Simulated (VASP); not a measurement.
# MoSe2: excitons from the Bethe-Salpeter equation, part 3 of 4

What does the electron-hole attraction do to the spectrum of MoSe2? The cell has space group P6_3/mmc. The start is a cell from a database of measured crystal structures.

VASP 6.6.1, plane waves and PAW; the level of theory is named at each step.

So far. Step 3 (Ground state): The cell has a gap of 0.763 eV on mesh and path and a pressure of -2.5 GPa, which holds the misfit of the given cell and coordinates with this functional, and any error of cutoff, mesh and data sets. Spin-orbit coupling is left out, which can shift or reorder these edges. Step 4 (Empty bands): WAVECAR now holds 280 bands for 52 electrons.

The database entry behind the starting cell has ideal inner coordinates that were not refined, so it need not match the best structure at ambient conditions.

## Step 5: G0W0

This step: G0W0 on LDA, no spin polarisation; plane waves and PAW (Mo_sv_GW, Se_GW) (VASP 6.6.1).

G0W0 keeps orbitals and screening fixed and shifts each of the lowest NBANDSGW levels once. LWAVE keeps the quasiparticle levels in WAVECAR, and the W files hold the screened interaction for the next step.

Contents of INCAR:

```
SYSTEM = MoSe2
PREC = Accurate
ENCUT = 370
ISMEAR = 0
SIGMA = 0.01
LREAL = .FALSE.
GGA = CA
NBANDS = 280
LASPH = .TRUE.
ALGO = EVGW0
NELMGW = 1
ENCUTGW = 100
NOMEGA = 48
PRECFOCK = Fast
NBANDSGW = 40
LWAVE = .TRUE.
LCHARG = .FALSE.
```

Contents of POSCAR:

```
MoSe2
1.0
    3.2880000000      0.0000000000      0.0000000000
   -1.6440000000      2.8474915276      0.0000000000
    0.0000000000      0.0000000000     12.9000000000
Mo Se
2 4
Direct
    0.6666666667      0.3333333333      0.7500000000
    0.3333333333      0.6666666667      0.2500000000
    0.6666666667      0.3333333333      0.3779812664
    0.3333333333      0.6666666667      0.8779812664
    0.6666666667      0.3333333333      0.1220187336
    0.3333333333      0.6666666667      0.6220187336
```

Contents of KPOINTS:

```
Automatic mesh
0
Gamma
6 6 2
0 0 0
```

The projector-augmented-wave data sets are Mo_sv_GW and Se_GW (LDA family, release 64).

Command:

```
$ mpirun -np 8 vasp_std
```

The program printed:

```text
[banner, memory and clock lines left out]
running    8 mpi-ranks, on    1 nodes
 distrk:  each k-point on    8 cores,    1 groups
 distr:  one band on    1 cores,    8 groups

 POSCAR found type information on POSCAR MoSe
 POSCAR found :  2 types and       6 ions
 [... a notice as in an earlier step ...]

|                                                                             |
|           W    W    AA    RRRRR   N    N  II  N    N   GGGG   !!!           |
|           W    W   A  A   R    R  NN   N  II  NN   N  G    G  !!!           |
|           W    W  A    A  R    R  N N  N  II  N N  N  G       !!!           |
|           W WW W  AAAAAA  RRRRR   N  N N  II  N  N N  G  GGG   !            |
|           WW  WW  A    A  R   R   N   NN  II  N   NN  G    G                |
|           W    W  A    A  R    R  N    N  II  N    N   GGGG   !!!           |
|                                                                             |
|     The default for ENCUTGWSOFT is different in this version of VASP.       |
|     please manually set ENCUTGWSOFT =100 in the INCAR file.                 |
|                                                                             |

 LDA part: xc-table for (Slater(with rela. corr.)+CA(PZ))
 , standard interpolation
 found WAVECAR, reading the header
 POSCAR, INCAR and KPOINTS ok, starting setup
 FFT: planning ... GRIDC
 FFT: planning ... GRID_SOFT
 FFT: planning ... GRID
 reading WAVECAR
 the WAVECAR file was read successfully
 initial charge from wavefunction
 available memory per node:     31.99 GB, setting MAXMEM to     32759

 The Fermi energy was updated, please check that it is located mid-gap
 values below the HOMO (VB) or above the LUMO (CB) will cause erroneous energies
 E-fermi :   6.8074

 calculate exact exchange contribution
 the WAVEDER file was read successfully
|                                                                             |
|           W    W    AA    RRRRR   N    N  II  N    N   GGGG   !!!           |
|           W    W   A  A   R    R  NN   N  II  NN   N  G    G  !!!           |
|           W    W  A    A  R    R  N N  N  II  N N  N  G       !!!           |
|           W WW W  AAAAAA  RRRRR   N  N N  II  N  N N  G  GGG   !            |
|           WW  WW  A    A  R   R   N   NN  II  N   NN  G    G                |
|           W    W  A    A  R    R  N    N  II  N    N   GGGG   !!!           |
|                                                                             |
|     Automatic setting of frequency mesh for GW failed. Frequency mesh       |
|     properly not suitable for determining QP energies. Consider             |
|     increasing number of kpoints.                                           |
|                                                                             |

energies w=
    0.000    0.000    0.916    0.000    1.828    0.000    2.732    0.000
    3.626    0.000    4.507    0.000    5.373    0.000    6.224    0.000
    7.058    0.000    7.878    0.000    8.682    0.000    9.473    0.000
   10.253    0.000   11.024    0.000   11.789    0.000   12.549    0.000
   13.309    0.000   14.071    0.000   14.838    0.000   15.615    0.000
   16.406    0.000   17.214    0.000   18.045    0.000   18.904    0.000
   19.798    0.000   20.734    0.000   21.720    0.000   22.766    0.000
   23.884    0.000   25.088    0.000   26.393    0.000   27.824    0.000
   29.404    0.000   31.170    0.000   33.160    0.000   35.434    0.000
   38.066    0.000   41.157    0.000   44.852    0.000   49.354    0.000
   54.972    0.000   62.183    0.000   71.781    0.000   85.173    0.000
  105.124    0.000  137.920    0.000  201.574    0.000  377.177    0.000
 responsefunction array rank=     296
 LDA part: xc-table for (Slater(with rela. corr.)+CA(PZ))
 , standard interpolation

 min. memory requirement per mpi rank    360.5 MB, per node   2883.6 MB

 allocating   6 responsefunctions rank=   296
 shmem allocating  48 responsefunctions rank=   296
 response function shared by NCSHMEM nodes    1
 Doing            6  frequencies on each core in blocks of           48
NQ=   1    0.0000    0.0000    0.0000,
|.........|.........|.........|.........|.........|.........|.........|.........
 performed       1264000 updates of chi_q(r,r)
[... 30 lines left out ...]
|.........|.........|.........|.........|.........|.........|.........|.........
 performed      17467000 updates of chi_q(r,r)
 total number of BLAS operations      10605.54 Gflops
NQ=  10    0.3333    0.0000    0.5000,
|.........|.........|.........|.........|.........|.........|.........|.........
 performed      19761000 updates of chi_q(r,r)
 total number of BLAS operations      11924.21 Gflops
NQ=  11    0.5000   -0.0000    0.5000,
|.........|.........|.........|.........|.........|.........|.........|.........
 performed      21473000 updates of chi_q(r,r)
 total number of BLAS operations      13060.60 Gflops
NQ=  12    0.1667    0.1667    0.5000,
|.........|.........|.........|.........|.........|.........|.........|.........
 performed      23767000 updates of chi_q(r,r)
 total number of BLAS operations      14438.98 Gflops
NQ=  13    0.3333    0.1667    0.5000,
|.........|.........|.........|.........|.........|.........|.........|.........
 performed      26330000 updates of chi_q(r,r)
 total number of BLAS operations      15956.40 Gflops
NQ=  14    0.3333    0.3333    0.5000,
|.........|.........|.........|.........|.........|.........|.........|.........
 performed      27818000 updates of chi_q(r,r)
 total number of BLAS operations      16863.55 Gflops
 resolving degeneracies of screened two electron integrals

 calculate QP shifts <psi_nk| G(iteration)W_0 |psi_nk>: iteration 1
 writing wavefunctions
 entering main loop
```

It took 7.1 min on 8 MPI ranks of Intel Xeon 6975P-C (Granite Rapids), shared host; peak memory 3.1 GiB.

OUTCAR, selected parts (step 5):

```text
   k-points           NKPTS =     14   k-points in BZ     NKDIM =     72   number of bands    NBANDS=    280

   NELECT =      52.0000    total number of electrons

 E-fermi :   6.8074

 QP shifts <psi_nk| G(iteration)W_0 |psi_nk>: iteration 1
 for sc-GW calculations column KS-energies equals QP-energies in previous step
 and V_xc(KS)=  KS-energies - (<T + V_ion + V_H > + <T+V_H+V_ion>^1  + <V_x>^1)
 k-point   1 :       0.0000    0.0000    0.0000
  band No.  KS-energies  QP-energies   sigma(KS)   V_xc(KS)     V^pw_x(r,r')   Z            occupation Imag(sigma)
    ...
     23       4.7979       4.9999     -15.7689     -16.0360     -17.0560       0.7560       2.0000       0.2274
     24       5.2714       5.4678     -14.9436     -15.2046     -16.0407       0.7525       2.0000       0.2256
     25       5.6182       5.4545     -13.0909     -12.8793     -14.6731       0.7736       2.0000       0.2230
     26       6.4088       6.6787     -15.7359     -16.0951     -16.3319       0.7514       2.0000       0.1435
     27       8.8492       9.5751     -13.8810     -14.8321     -10.1833       0.7631       0.0000      -0.2882
     28       8.8492       9.5751     -13.8810     -14.8321     -10.1833       0.7631       0.0000      -0.2882
     29       8.9138       9.6315     -13.7845     -14.7238     -10.0516       0.7641       0.0000      -0.2935
     30       8.9138       9.6315     -13.7845     -14.7238     -10.0516       0.7641       0.0000      -0.2935
    ...

 k-point   2 :       0.1667    0.0000    0.0000
  band No.  KS-energies  QP-energies   sigma(KS)   V_xc(KS)     V^pw_x(r,r')   Z            occupation Imag(sigma)
    ...
     23       4.6974       4.6086     -13.5481     -13.4324     -15.1949       0.7672       2.0000       0.2514
     24       5.2905       5.5089     -15.2427     -15.5335     -16.3586       0.7511       2.0000       0.2239
     25       5.6207       5.4779     -13.0997     -12.9148     -14.6555       0.7728       2.0000       0.2187
     26       5.7482       5.9794     -15.3453     -15.6527     -16.2704       0.7523       2.0000       0.1882
     27       7.9449       8.6427     -13.7952     -14.7123     -10.2090       0.7609       0.0000      -0.2625
     28       8.2615       9.0773     -14.4233     -15.4919     -10.6379       0.7634       0.0000      -0.2676
     29       8.5218       9.2073     -14.0349     -14.9381     -10.4310       0.7589       0.0000      -0.2933
     30       8.5420       9.2651     -14.4769     -15.4341     -10.6780       0.7555       0.0000      -0.3151
    ...

[... 8 parts as in an earlier step ...]

[... 7 further parts left out ...]
```

This step gave:

| Item | Value |
| --- | --- |
| quasiparticle gap on the mesh | 1.205 eV |
| smallest direct quasiparticle gap on the mesh | 1.895 eV |
| gap of the starting orbitals on the mesh | 0.7972 eV |

GW takes the gap from 0.797 to 1.205 eV. The mesh misses a band edge: at the starting level the path gave a gap 0.03 eV smaller. Spin-orbit coupling is left out. The value holds for 280 bands, ENCUTGW = 100 eV and this mesh, and isn't shown to be converged in them. VASP warns that the automatic setting of its frequency mesh failed and advises more k points, so the value is in doubt.

## Step 6: BSE, Tamm-Dancoff

This step: BSE on G0W0 on LDA, no spin polarisation; plane waves and PAW (Mo_sv_GW, Se_GW) (VASP 6.6.1).

The Bethe-Salpeter equation adds the screened attraction of electron and hole to the quasiparticle pairs; ANTIRES = 0 leaves out the coupling to antiresonant pairs.

Contents of INCAR:

```
SYSTEM = MoSe2
PREC = Accurate
ENCUT = 370
ISMEAR = 0
SIGMA = 0.01
LREAL = .FALSE.
GGA = CA
NBANDS = 280
LASPH = .TRUE.
ALGO = BSE
NBANDSO = 5
NBANDSV = 4
OMEGAMAX = 25
NEDOS = 1000
CSHIFT = 0.1
PRECFOCK = Fast
LWAVE = .FALSE.
LCHARG = .FALSE.
ENCUTGW = 100
ANTIRES = 0
```

POSCAR is that of step 5.

KPOINTS is that of step 5.

Command:

```
$ mpirun -np 8 vasp_std
```

The program printed:

```text
[banner, memory and clock lines left out]
running    8 mpi-ranks, on    1 nodes
 distrk:  each k-point on    8 cores,    1 groups
 distr:  one band on    1 cores,    8 groups

 POSCAR found type information on POSCAR MoSe
 POSCAR found :  2 types and       6 ions
|                                                                             |
|           W    W    AA    RRRRR   N    N  II  N    N   GGGG   !!!           |
|           W    W   A  A   R    R  NN   N  II  NN   N  G    G  !!!           |
|           W    W  A    A  R    R  N N  N  II  N N  N  G       !!!           |
|           W WW W  AAAAAA  RRRRR   N  N N  II  N  N N  G  GGG   !            |
|           WW  WW  A    A  R   R   N   NN  II  N   NN  G    G                |
|           W    W  A    A  R    R  N    N  II  N    N   GGGG   !!!           |
|                                                                             |
|     For optimal performance we recommend to set                             |
|       NCORE = 2 up to number-of-cores-per-socket                            |
|     NCORE specifies how many cores store one orbital (NPAR=cpu/NCORE).      |
|     This setting can greatly improve the performance of VASP for DFT.       |
|     The default, NCORE=1 might be grossly inefficient on modern             |
|     multi-core architectures or massively parallel machines. Do your [...]  |
|     Unfortunately you need to use the default for GW and RPA                |
|     calculations (for HF NCORE is supported but not extensively tested      |
|     yet).                                                                   |
|                                                                             |

|                                                                             |
|           W    W    AA    RRRRR   N    N  II  N    N   GGGG   !!!           |
|           W    W   A  A   R    R  NN   N  II  NN   N  G    G  !!!           |
|           W    W  A    A  R    R  N N  N  II  N N  N  G       !!!           |
|           W WW W  AAAAAA  RRRRR   N  N N  II  N  N N  G  GGG   !            |
|           WW  WW  A    A  R   R   N   NN  II  N   NN  G    G                |
|           W    W  A    A  R    R  N    N  II  N    N   GGGG   !!!           |
|                                                                             |
|     The default for ENCUTGWSOFT is different in this version of VASP.       |
|     please manually set ENCUTGWSOFT =100 in the INCAR file.                 |
|                                                                             |

 LDA part: xc-table for (Slater(with rela. corr.)+CA(PZ))
 , standard interpolation
 found WAVECAR, reading the header
 POSCAR, INCAR and KPOINTS ok, starting setup
 FFT: planning ... GRIDC
 FFT: planning ... GRID_SOFT
 FFT: planning ... GRID
 reading WAVECAR
 the WAVECAR file was read successfully
 initial charge from wavefunction
 available memory per node:     30.58 GB, setting MAXMEM to     31310

 The Fermi energy was updated, please check that it is located mid-gap
 values below the HOMO (VB) or above the LUMO (CB) will cause erroneous energies
 E-fermi :   7.2810

 the WAVEDER file was read successfully
 responsefunction array rank=     296

 min. memory requirement per mpi rank    223.5 MB, per node   1788.0 MB

 Doing            0  frequencies on each core in blocks of            0
 Found all WFULLXXXX.tmp files
 reading now WFULL0001.tmp
 reading now WFULL0002.tmp
 reading now WFULL0003.tmp
 reading now WFULL0004.tmp
 reading now WFULL0005.tmp
 reading now WFULL0006.tmp
 reading now WFULL0007.tmp
 reading now WFULL0008.tmp
 reading now WFULL0009.tmp
 reading now WFULL0010.tmp
 reading now WFULL0011.tmp
 reading now WFULL0012.tmp
 reading now WFULL0013.tmp
 reading now WFULL0014.tmp
 parallelization over k-points
 Using distributed matrix
 Using distributed eigensolver
 allocating two-electron 4 orbital integral table    5    4    5    4
 BSE setting up matrix
 available memory per node:     30.36 GB, setting MAXMEM to     31087
 Calculate matrix elements of the BSE Hamiltonian:
 Workload is divided into blocks of two-electron 4 orbital integrals computed in
  parallel.
 Each block/integral has dimensions  of (   5,   4,   5,   4) orbitals
 Total number of blocks/integrals:                 2628
 Number of spins:                                     1
 Number of kpoints:                                  72
 Spin channel:                                        1
  Number of blocks of unoccupied bands:               1
  Number of blocks of occupied bands:                 1
 Number of rows/columns of blocks:                   72

                                                        Time (sec)
               Integrals                 Ranks       Real         CPU
  [         1 -        576/      2628]     8         1.01        0.00
  [       577 -       1152/      2628]     8         2.17        0.00
  [      1153 -       1728/      2628]     8         3.19        0.00
  [      1729 -       2304/      2628]     8         4.17        0.00
  [      2305 -       2592/      2628]     8         4.67        0.00
  [      2593 -       2628/      2628]     8         4.80        0.00

 BSE redistributing all elements
 BSE diagonalizing matrix PDSYEVX_ZHEEVX_DESC
 BSE calculating oscillator strength
```

It took 7 s on 8 MPI ranks; peak memory 3 GiB.

OUTCAR, selected parts (step 6):

```text
   NELECT =      52.0000    total number of electrons

 E-fermi :   7.2810

[... 9 parts as in an earlier step ...]

[... 1 further part left out ...]
```

Numbers from this step:

- lowest excitation: 1.709 eV

The imaginary dielectric function has structure finer than the step of the table below, so its rows give means over 1 eV, whole bins alone (the curve runs from 0 to 25 eV). Peaks (eV: height): xx 1.7: 12.9, 2.8: 16.6, 3.3: 26.9; yy 1.7: 12.9, 2.8: 16.6, 3.3: 26.9; zz 2.8: 11.1, 3.8: 5.62, 4.4: 5.71, 4.9: 4.61, 5.6: 5.16.

From 5 filled and 4 empty bands alone, without any pair above OMEGAMAX = 25 eV, so strength is missing wherever others contribute; lines are broadened by CSHIFT, which also makes the tail under the first line. Imaginary dielectric function against photon energy; means over each step:

```csv
photon energy (eV),xx,yy,zz
1,0.748,0.747,0.0744
2,8.88,8.88,0.903
3,17.8,17.8,5.73
4,9.28,9.26,3.80
5,3.48,3.47,2.94
6,0.791,0.708,1.91
7,0.119,0.114,0.0948
8,0.0577,0.0567,0.0364
9,0.0350,0.0346,0.0199
10,0.0233,0.0231,0.0125
11,0.0165,0.0164,0.00853
12,0.0122,0.0121,0.00614
13,0.00925,0.00919,0.00460
14,0.00725,0.00716,0.00355
15,0.00576,0.00574,0.00280
16,0.00468,0.00464,0.00225
17,0.00386,0.00383,0.00184
18,0.00321,0.00319,0.00152
19,0.00271,0.00269,0.00128
20,0.00231,0.00228,0.00108
```

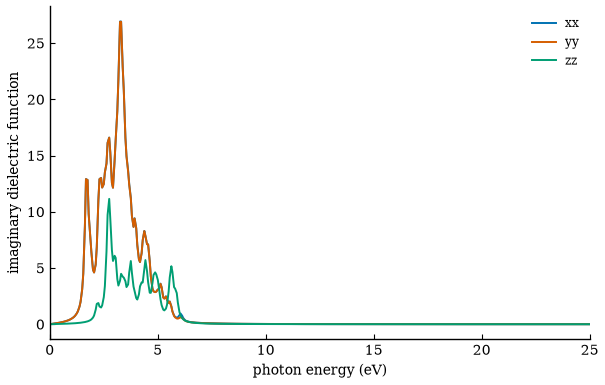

Imaginary dielectric function, plotted against photon energy.

Some of the lowest 40 states alone, with states under 2.5 meV apart joined, scaled to the strongest line shown. Lines of the exciton spectrum (strongest = 100):

```csv
position (eV),lines merged,oscillator strength
1.709,4,100
1.881,4,25
1.915,4,0.0
2.028,4,2.1
2.204,1,0.0
2.211,1,5.6
2.266,2,24
2.268,3,0.0
2.282,1,0.0
2.291,3,0.0
2.294,2,34
2.300,1,0.0
```

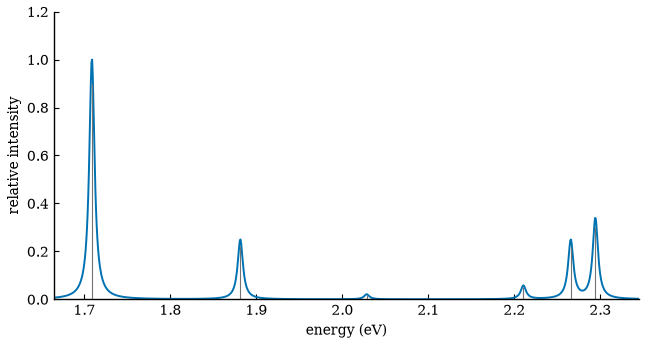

The exciton spectrum, broadened with Lorentzians of width 0.0074 eV; bars mark the lines.

The lowest excitation lies at 1.709 eV, -186 meV against the direct gap of these orbitals, a distance that this coarse mesh makes far too large. Peak heights aren't converged with the mesh, least of all at the onset.

## Going back to the frequency grid

Before these numbers are used, one warning in the log of the run of step 5 needs an answer:

```text
|     Automatic setting of frequency mesh for GW failed. Frequency mesh       |
|     properly not suitable for determining QP energies. Consider             |
|     increasing number of kpoints.                                           |
```

With NOMEGA = 48 and the range left to VASP, the grid reaches 377 eV, and near 10 eV its points lie 0.78 eV apart. Its first step, 0.92 eV, is too large beside a starting gap of 0.80 eV. The warning suggests more k points, but the grid itself can be refined on the same mesh. Unless CSHIFT is set, fewer frequencies also mean a wider broadening of the response, and a wide broadening shifts the quasiparticle levels.

The rerun takes more frequencies, sets the end of the grid's dense part (OMEGAMAX), and fixes CSHIFT so that grid and broadening can be tested one at a time. After a fresh ground state and empty bands, the GW step runs with these changes:

```diff
-NOMEGA = 48
+NOMEGA = 384
+MAXMEM = 1400
+OMEGAMAX = 30
+CSHIFT = 0.2
```

MAXMEM only caps each rank's memory. Started by `mpirun -np 14 vasp_std`, it gives these band edges in OUTCAR:

```text
 k-point   1 :       0.0000    0.0000    0.0000
  band No.  KS-energies  QP-energies   sigma(KS)   V_xc(KS)     V^pw_x(r,r')   Z            occupation Imag(sigma)
    ...
     26       6.4088       6.7095     -15.6874     -16.0951     -16.3319       0.7377       2.0000       0.0204
    ...
 k-point   5 :       0.1667    0.1667    0.0000
  band No.  KS-energies  QP-energies   sigma(KS)   V_xc(KS)     V^pw_x(r,r')   Z            occupation Imag(sigma)
    ...
     27       7.2060       7.7878     -13.9321     -14.7103     -10.4765       0.7477       0.0000      -0.0350
```

All runs of the test:

| run | NOMEGA | OMEGAMAX (eV) | CSHIFT (eV) | spacing near 10 eV (eV) | grid warning | gap (eV) | wall time |
| --- | --- | --- | --- | --- | --- | --- | --- |
| first run | 48 | default | default | 0.78 | yes | 1.205 | 7.1 min |
| the same again | 48 | default | default | 0.78 | yes | 1.205 | 12 min |
| test | 192 | 30 | 0.4 | 0.31 | no | 1.090 | 12 min |
| test | 192 | 30 | 0.2 | 0.31 | no | 1.078 | 9.8 min |
| rerun | 384 | 30 | 0.2 | 0.15 | no | 1.078 | 8.4 min |

Doubling the grid from 192 to 384 points moves the gap by under 1 meV, and the warning is gone. Halving the broadening from 0.4 to 0.2 eV moves it by 12 meV. That leaves about 0.02 eV of doubt from the frequency integration. The first run was on 8 MPI ranks of Intel Xeon 6975P-C (Granite Rapids), shared host. The new runs used another build of VASP 6.6.1, on 14 MPI ranks of AMD EPYC (Zen 4) in a virtual machine, shared host.

The Bethe-Salpeter steps read the quasiparticle levels and the screening, so they were run again on the new ones:

| step | lowest excitation, first (eV) | rerun (eV) | below the direct gap, first (eV) | below it, rerun (eV) | wall time |
| --- | --- | --- | --- | --- | --- |
| BSE, Tamm-Dancoff | 1.709 | 1.611 | 0.186 | 0.158 | 7 s → 9.2 s |

The quasiparticle gap on this mesh is 1.08 eV, not 1.20 eV: the first grid put it 0.13 eV (12 %) too high. The GW correction to the starting gap is +0.28 eV in place of +0.41 eV. The smallest direct gap goes from 1.89 to 1.77 eV. Anything else that rests on VASP's first quasiparticle levels still carries the first grid's error. The reruns keep the bands, response cutoff and k mesh of the first, so they say nothing about convergence in those.

(Part 3 of 4 ends here.)

[Lines on the potential files, build, host, timing and source positions are cut from VASP's logs without a mark.]

[Logs are printed without paths, hosts, clocks, repeated set-up lines and the standing remarks that a program may print on its own settings, such as how far it seeks lower states.]

[Hosts, paths, dates, database ids (printed as entryN), source tags and the programs' standing remarks are cut or masked in the printed files.]

[Pressures printed for these runs are not shown converged in the cutoff: they can be off by several GPa and have the wrong sign.]

[In band tables of VASP the shares of atoms and orbitals are scaled to a sum of 1 inside the atoms' spheres.]
